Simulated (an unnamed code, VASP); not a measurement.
# WSe2 (WSe2 monolayer): VASP beside the unnamed code

One calculation is typed for both programs; each brings its own data sets and cutoff. How far apart do they land?

Program: the unnamed code. Level of theory: plane waves, with VASP 6.6.1 beside it; G0W0 gap at PBE. Results are calculated unless marked as measured.

In doubt: GW ran without a cut-off Coulomb interaction for the vacuum, so the values of those runs are not to be relied on.

### Step 1. The starting structure

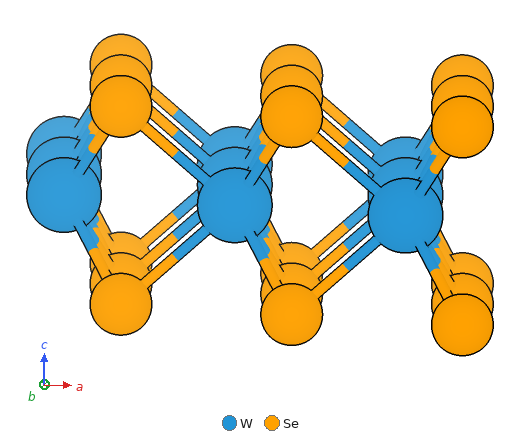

The starting structure, seen nearly edge on (tungsten blue, selenium orange). 3×3×1 cells are drawn.

The cell holds 3 atoms: 1 W and 2 Se. Its edges and angles: a = 3.320 Å, b = 3.320 Å, c = 23.000 Å, α = 90.0°, β = 90.0°, γ = 120.0°. Vacuum lies along c.

### Step 2. VASP: G0W0 gap, PBE

Quasiparticle shifts depend on high empty states and on the cores, so they are the hardest test of two PAW sets.

Lines of VASP's logs that name or quote its potential files are left out.

The input, INCAR:

```
SYSTEM = WSe2
PREC = Accurate
ENCUT = 340
ISMEAR = 0
SIGMA = 0.01
LREAL = .FALSE.
GGA = PE
NBANDS = 432
LASPH = .TRUE.
ALGO = EVGW0
NELMGW = 1
ENCUTGW = 90
NOMEGA = 48
PRECFOCK = Fast
NBANDSGW = 24
LWAVE = .FALSE.
LCHARG = .FALSE.
```

The input, POSCAR:

```
WSe2
1.0
    3.3200000000      0.0000000000      0.0000000000
   -1.6600000000      2.8752043406      0.0000000000
    0.0000000000      0.0000000000     23.0000000000
W Se
1 2
Direct
    0.3333333333      0.6666666667      0.5000000000
    0.6666666667      0.3333333333      0.5728477066
    0.6666666667      0.3333333333      0.4271522934
```

The input, KPOINTS:

```
Automatic mesh
0
Gamma
9 9 1
0 0 0
```

Potentials, in the order of the species: W_sv_GW and Se_GW (PBE family, release 64).

Started as:

```console
mpirun -np 8 vasp_std
```

Numbers of over 12 decimals in the logs are rounded to 6 here.

The log of the run:

```text
[banner, memory and clock lines left out]
running    8 mpi-ranks, on    1 nodes
 distrk:  each k-point on    8 cores,    1 groups
 distr:  one band on    1 cores,    8 groups

 POSCAR found type information on POSCAR W Se
 POSCAR found :  2 types and       3 ions
|                                                                             |
|           W    W    AA    RRRRR   N    N  II  N    N   GGGG   !!!           |
|           W    W   A  A   R    R  NN   N  II  NN   N  G    G  !!!           |
|           W    W  A    A  R    R  N N  N  II  N N  N  G       !!!           |
|           W WW W  AAAAAA  RRRRR   N  N N  II  N  N N  G  GGG   !            |
|           WW  WW  A    A  R   R   N   NN  II  N   NN  G    G                |
|           W    W  A    A  R    R  N    N  II  N    N   GGGG   !!!           |
|                                                                             |
|     For optimal performance we recommend to set                             |
|       NCORE = 2 up to number-of-cores-per-socket                            |
|     NCORE specifies how many cores store one orbital (NPAR=cpu/NCORE).      |
|     This setting can greatly improve the performance of VASP for DFT.       |
|     The default, NCORE=1 might be grossly inefficient on modern             |
|     multi-core architectures or massively parallel machines. Do your [...]  |
|     Unfortunately you need to use the default for GW and RPA                |
|     calculations (for HF NCORE is supported but not extensively tested      |
|     yet).                                                                   |
|                                                                             |

|                                                                             |
|           W    W    AA    RRRRR   N    N  II  N    N   GGGG   !!!           |
|           W    W   A  A   R    R  NN   N  II  NN   N  G    G  !!!           |
|           W    W  A    A  R    R  N N  N  II  N N  N  G       !!!           |
|           W WW W  AAAAAA  RRRRR   N  N N  II  N  N N  G  GGG   !            |
|           WW  WW  A    A  R   R   N   NN  II  N   NN  G    G                |
|           W    W  A    A  R    R  N    N  II  N    N   GGGG   !!!           |
|                                                                             |
|     The default for ENCUTGWSOFT is different in this version of VASP.       |
|     please manually set ENCUTGWSOFT =90 in the INCAR file.                  |
|                                                                             |

 LDA part: xc-table for (Slater+PW92), standard interpolation
 found WAVECAR, reading the header
 POSCAR, INCAR and KPOINTS ok, starting setup
 FFT: planning ... GRIDC
 FFT: planning ... GRID_SOFT
 FFT: planning ... GRID
 reading WAVECAR
 the WAVECAR file was read successfully
 initial charge from wavefunction

 The Fermi energy was updated, please check that it is located mid-gap
 values below the HOMO (VB) or above the LUMO (CB) will cause erroneous energies
 E-fermi :  -1.1772

 calculate exact exchange contribution
 the WAVEDER file was read successfully
|                                                                             |
|           W    W    AA    RRRRR   N    N  II  N    N   GGGG   !!!           |
|           W    W   A  A   R    R  NN   N  II  NN   N  G    G  !!!           |
|           W    W  A    A  R    R  N N  N  II  N N  N  G       !!!           |
|           W WW W  AAAAAA  RRRRR   N  N N  II  N  N N  G  GGG   !            |
|           WW  WW  A    A  R   R   N   NN  II  N   NN  G    G                |
|           W    W  A    A  R    R  N    N  II  N    N   GGGG   !!!           |
|                                                                             |
|     Automatic setting of frequency mesh for GW failed. Frequency mesh       |
|     properly not suitable for determining QP energies. Consider             |
|     increasing number of kpoints.                                           |
|                                                                             |

energies w=
    0.000    0.000    1.072    0.000    2.140    0.000    3.201    0.000
    4.249    0.000    5.283    0.000    6.301    0.000    7.302    0.000
    8.284    0.000    9.249    0.000   10.197    0.000   11.129    0.000
   12.047    0.000   12.955    0.000   13.853    0.000   14.745    0.000
   15.635    0.000   16.525    0.000   17.418    0.000   18.319    0.000
   19.233    0.000   20.162    0.000   21.113    0.000   22.091    0.000
   23.101    0.000   24.151    0.000   25.249    0.000   26.404    0.000
   27.626    0.000   28.928    0.000   30.325    0.000   31.836    0.000
   33.482    0.000   35.291    0.000   37.297    0.000   39.543    0.000
   42.087    0.000   45.000    0.000   48.383    0.000   52.369    0.000
   57.146    0.000   62.988    0.000   70.302    0.000   79.731    0.000
   92.344    0.000  110.060    0.000  136.710    0.000  181.190    0.000
 responsefunction array rank=     456
 LDA part: xc-table for (Slater+PW92), standard interpolation

 allocating   6 responsefunctions rank=   456
 shmem allocating  48 responsefunctions rank=   456
 response function shared by NCSHMEM nodes    1
 Doing            6  frequencies on each core in blocks of           48
NQ=   1    0.0000    0.0000    0.0000,
|.........|.........|.........|.........|.........|.........|.........|.........
 performed       1131000 updates of chi_q(r,r)
 total number of BLAS operations       1824.48 Gflops
NQ=   2    0.1111    0.0000    0.0000,
|.........|.........|.........|.........|.........|.........|.........|.........
 performed       3133000 updates of chi_q(r,r)
 total number of BLAS operations       5140.46 Gflops
NQ=   3    0.2222    0.0000    0.0000,
|.........|.........|.........|.........|.........|.........|.........|.........
 performed       5135000 updates of chi_q(r,r)
 total number of BLAS operations       8199.26 Gflops
NQ=   4    0.3333    0.0000    0.0000,
|.........|.........|.........|.........|.........|.........|.........|.........
 performed       7137000 updates of chi_q(r,r)
 total number of BLAS operations      11051.68 Gflops
NQ=   5    0.4444    0.0000    0.0000,
|.........|.........|.........|.........|.........|.........|.........|.........
 performed       9139000 updates of chi_q(r,r)
 total number of BLAS operations      13744.18 Gflops
NQ=   6    0.1111    0.1111    0.0000,
|.........|.........|.........|.........|.........|.........|.........|.........
 performed      11327000 updates of chi_q(r,r)
 total number of BLAS operations      17149.59 Gflops
NQ=   7    0.2222    0.1111    0.0000,
|.........|.........|.........|.........|.........|.........|.........|.........
 performed      13889000 updates of chi_q(r,r)
 total number of BLAS operations      20782.36 Gflops
NQ=   8    0.3333    0.1111    0.0000,
|.........|.........|.........|.........|.........|.........|.........|.........
 performed      16451000 updates of chi_q(r,r)
 total number of BLAS operations      24415.14 Gflops
NQ=   9    0.4444    0.1111    0.0000,
|.........|.........|.........|.........|.........|.........|.........|.........
 performed      18639000 updates of chi_q(r,r)
 total number of BLAS operations      27445.39 Gflops
NQ=  10    0.2222    0.2222    0.0000,
|.........|.........|.........|.........|.........|.........|.........|.........
 performed      20827000 updates of chi_q(r,r)
 total number of BLAS operations      30548.93 Gflops
NQ=  11    0.3333    0.2222    0.0000,
|.........|.........|.........|.........|.........|.........|.........|.........
 performed      23389000 updates of chi_q(r,r)
 total number of BLAS operations      34251.06 Gflops
NQ=  12    0.3333    0.3333    0.0000,
|.........|.........|.........|.........|.........|.........|.........|.........
 performed      24748000 updates of chi_q(r,r)
 total number of BLAS operations      36224.57 Gflops
 resolving degeneracies of screened two electron integrals

 calculate QP shifts <psi_nk| G(iteration)W_0 |psi_nk>: iteration 1
 entering main loop
```

OUTCAR, selected parts (step 2):

```text
ion  position               nearest neighbor table
   1  0.333  0.667  0.500-   2 2.55   3 2.55   2 2.55   3 2.55   2 2.55   3 2.55
   2  0.667  0.333  0.573-   1 2.55   1 2.55   1 2.55
   3  0.667  0.333  0.427-   1 2.55   1 2.55   1 2.55

  LATTYP: Found a hexagonal cell.
 ALAT       =     3.3200000000
 C/A-ratio  =     6.9277108434

 Subroutine GETGRP returns: Found 12 space group operations
 (whereof 12 operations were pure point group operations)

The static configuration has the point symmetry D_3h.

 Found     12 irreducible k-points:

   k-points           NKPTS =     12   k-points in BZ     NKDIM =     81   number of bands    NBANDS=    432

   dimension x,y,z NGX =    20 NGY =   20 NGZ =  140
   dimension x,y,z NGXF=    40 NGYF=   40 NGZF=  280

   ENCUT  =  340.0 eV  24.99 Ry    5.00 a.u.   4.99  4.99 34.58*2*pi/ulx,y,z

   NELECT =      26.0000    total number of electrons

  energy-cutoff  :      340.00
  volume of cell :      219.55
      direct lattice vectors                 reciprocal lattice vectors
     3.320000000  0.000000000  0.000000000     0.301204819  0.173900683  0.000000000
    -1.660000000  2.875204341  0.000000000     0.000000000  0.347801367  0.000000000
     0.000000000  0.000000000 23.000000000     0.000000000  0.000000000  0.043478261

 k-points in reciprocal lattice and weights: Automatic mesh
   0.00000000  0.00000000  0.00000000       0.012
   0.11111111  0.00000000  0.00000000       0.074
   0.22222222  0.00000000  0.00000000       0.074
   0.33333333  0.00000000  0.00000000       0.074
   0.44444444  0.00000000  0.00000000       0.074
   0.11111111  0.11111111  0.00000000       0.074
   0.22222222  0.11111111  0.00000000       0.148
   0.33333333  0.11111111  0.00000000       0.148
   0.44444444  0.11111111  0.00000000       0.074
   0.22222222  0.22222222  0.00000000       0.074
   0.33333333  0.22222222  0.00000000       0.148
   0.33333333  0.33333333  0.00000000       0.025

 E-fermi :  -1.1772

 QP shifts <psi_nk| G(iteration)W_0 |psi_nk>: iteration 1
 for sc-GW calculations column KS-energies equals QP-energies in previous step
 and V_xc(KS)=  KS-energies - (<T + V_ion + V_H > + <T+V_H+V_ion>^1  + <V_x>^1)
 k-point   1 :       0.0000    0.0000    0.0000
  band No.  KS-energies  QP-energies   sigma(KS)   V_xc(KS)     V^pw_x(r,r')   Z            occupation Imag(sigma)
    ...
     10      -4.0840      -4.9780     -12.3439     -11.1946     -14.1286       0.7779       2.0000       0.3932
     11      -3.1903      -3.6415     -15.2021     -14.6162     -16.1820       0.7701       2.0000       0.2667
     12      -3.1903      -3.6415     -15.2021     -14.6162     -16.1820       0.7701       2.0000       0.2667
     13      -2.2587      -2.6798     -14.2841     -13.7371     -14.8051       0.7698       2.0000       0.2195
     14       0.9536       1.7310     -13.0290     -14.0287      -9.7041       0.7776       0.0000      -0.3572
     15       0.9536       1.7310     -13.0290     -14.0287      -9.7041       0.7776       0.0000      -0.3572
     16       1.1262       1.8799     -13.0361     -14.0090      -9.7063       0.7747       0.0000      -0.4038
     17       1.1262       1.8799     -13.0361     -14.0090      -9.7063       0.7747       0.0000      -0.4038
    ...

 k-point   2 :       0.1111    0.0000    0.0000
  band No.  KS-energies  QP-energies   sigma(KS)   V_xc(KS)     V^pw_x(r,r')   Z            occupation Imag(sigma)
    ...
     10      -4.1277      -4.6618     -14.8459     -14.1473     -16.4774       0.7646       2.0000       0.3894
     11      -3.4809      -3.9652     -15.0569     -14.4275     -16.1877       0.7693       2.0000       0.2920
     12      -3.1462      -3.7804     -13.8185     -13.0020     -15.0750       0.7768       2.0000       0.2896
     13      -2.3304      -2.7369     -14.4997     -13.9707     -15.0656       0.7685       2.0000       0.2252
     14       0.4853       1.1742     -12.2466     -13.1290      -9.0652       0.7808       0.0000      -0.3525
     15       0.6170       1.4033     -12.9424     -13.9490      -9.6114       0.7811       0.0000      -0.3392
     16       0.9052       1.6433     -13.0973     -14.0506      -9.8261       0.7742       0.0000      -0.3840
     17       1.2524       2.0705     -13.2258     -14.2808      -9.7484       0.7754       0.0000      -0.3890
    ...

 k-point   3 :       0.2222    0.0000    0.0000
  band No.  KS-energies  QP-energies   sigma(KS)   V_xc(KS)     V^pw_x(r,r')   Z            occupation Imag(sigma)
    ...
     10      -4.0690      -4.6137     -14.8440     -14.1334     -16.2969       0.7666       2.0000       0.3459
     11      -3.6874      -4.2345     -14.6564     -13.9446     -16.1180       0.7686       2.0000       0.3454
     12      -3.4766      -4.2457     -12.9646     -11.9750     -14.5303       0.7771       2.0000       0.3367
     13      -2.7224      -3.1305     -14.6673     -14.1353     -15.4123       0.7671       2.0000       0.2575
     14      -0.0063       0.6487     -12.3155     -13.1563      -9.1697       0.7790       0.0000      -0.3307
     15       0.4990       1.2317     -13.4533     -14.4024     -10.2157       0.7720       0.0000      -0.3576
     16       0.6607       1.4576     -12.8502     -13.8673      -9.4120       0.7835       0.0000      -0.3507
     17       1.8103       2.6991     -13.5109     -14.6595      -9.7558       0.7739       0.0000      -0.4521
    ...

 k-point   4 :       0.3333    0.0000    0.0000
  band No.  KS-energies  QP-energies   sigma(KS)   V_xc(KS)     V^pw_x(r,r')   Z            occupation Imag(sigma)
    ...
     10      -4.5930      -5.1859     -14.7082     -13.9331     -16.4635       0.7651       2.0000       0.3995
     11      -3.8689      -4.6415     -13.2664     -12.2656     -15.0038       0.7720       2.0000       0.3786
     12      -3.2034      -3.7875     -14.2114     -13.4552     -15.5479       0.7724       2.0000       0.3054
     13      -3.1467      -3.6140     -14.2861     -13.6771     -15.2093       0.7673       2.0000       0.2934
     14       0.1918       0.9078     -13.1567     -14.0842      -9.7716       0.7721       0.0000      -0.3645
     15       0.2987       1.0817     -14.2935     -15.3154     -10.8741       0.7663       0.0000      -0.3661
     16       1.2361       2.0257     -12.4785     -13.4848      -8.8389       0.7847       0.0000      -0.3908
     17       2.2157       3.1496     -13.6181     -14.8231      -9.6850       0.7750       0.0000      -0.4989
    ...

[... 4 further parts left out ...]
```

### Rerun on a finer frequency grid

The log of VASP's run of step 2 holds a warning that should have been acted on:

```text
 -----------------------------------------------------------------------------
|                                                                             |
|           W    W    AA    RRRRR   N    N  II  N    N   GGGG   !!!           |
|           W    W   A  A   R    R  NN   N  II  NN   N  G    G  !!!           |
|           W    W  A    A  R    R  N N  N  II  N N  N  G       !!!           |
|           W WW W  AAAAAA  RRRRR   N  N N  II  N  N N  G  GGG   !            |
|           WW  WW  A    A  R   R   N   NN  II  N   NN  G    G                |
|           W    W  A    A  R    R  N    N  II  N    N   GGGG   !!!           |
|                                                                             |
|     Automatic setting of frequency mesh for GW failed. Frequency mesh       |
|     properly not suitable for determining QP energies. Consider             |
|     increasing number of kpoints.                                           |
|                                                                             |
 -----------------------------------------------------------------------------
```

With NOMEGA = 48 and the range left to VASP, the grid reaches 181 eV, and near 10 eV its points lie 0.95 eV apart. Its first step, 1.07 eV, is too large beside a starting gap of 1.54 eV. The warning suggests more k points, but the grid itself can be refined on the same mesh. A coarse grid also brings a wide broadening, because the default CSHIFT goes as OMEGAMAX/NOMEGA, and that shifts the quasiparticle levels.

The rerun takes more frequencies, sets the end of the grid's dense part (OMEGAMAX), and fixes CSHIFT so that grid and broadening can be tested one at a time. After a fresh ground state and empty bands, the GW step runs with these changes:

```diff
-NOMEGA = 48
+NOMEGA = 384
+MAXMEM = 1400
+OMEGAMAX = 30
+CSHIFT = 0.2
```

MAXMEM only caps each rank's memory. The series that tests it:

| run | NOMEGA | OMEGAMAX (eV) | CSHIFT (eV) | spacing near 10 eV (eV) | grid warning | gap (eV) |
| --- | --- | --- | --- | --- | --- | --- |
| first run | 48 | default | default | 0.95 | yes | 2.568 |
| the same again | 48 | default | default | 0.95 | yes | 2.568 |
| test | 192 | 30 | 0.4 | 0.29 | no | 2.334 |
| test | 192 | 30 | 0.2 | 0.29 | no | 2.322 |
| rerun | 384 | 30 | 0.2 | 0.15 | no | 2.317 |

Doubling the grid from 192 to 384 points moves the gap by 5 meV, and the warning is gone. Halving the broadening from 0.4 to 0.2 eV moves it by 12 meV. That leaves about 0.02 eV of doubt from the frequency integration. The first run was on 8 MPI ranks of AMD EPYC 9R45 (Zen 5), shared host. The new runs used another build of VASP 6.6.1, on 16 MPI ranks of AMD EPYC (Zen 4) in a virtual machine, shared host.

The quasiparticle gap on this mesh is 2.32 eV, not 2.57 eV: the first grid put it 0.25 eV (11 %) too high. Any other number that rests on VASP's first quasiparticle levels is still that of the coarse grid. The reruns keep the bands, response cutoff and k mesh of the first, so they say nothing about convergence in those.

(Part 1 of 2 ends here.)

[Lines on the potential files, build, host, timing and source positions are cut from VASP's logs without a mark.]

[Logs are printed without paths, hosts, clocks, repeated set-up lines and the standing remarks that a program may print on its own settings, such as how far it seeks lower states.]

[Hosts, paths, dates, database ids (printed as entryN), source tags and the programs' standing remarks are cut or masked in the printed files.]
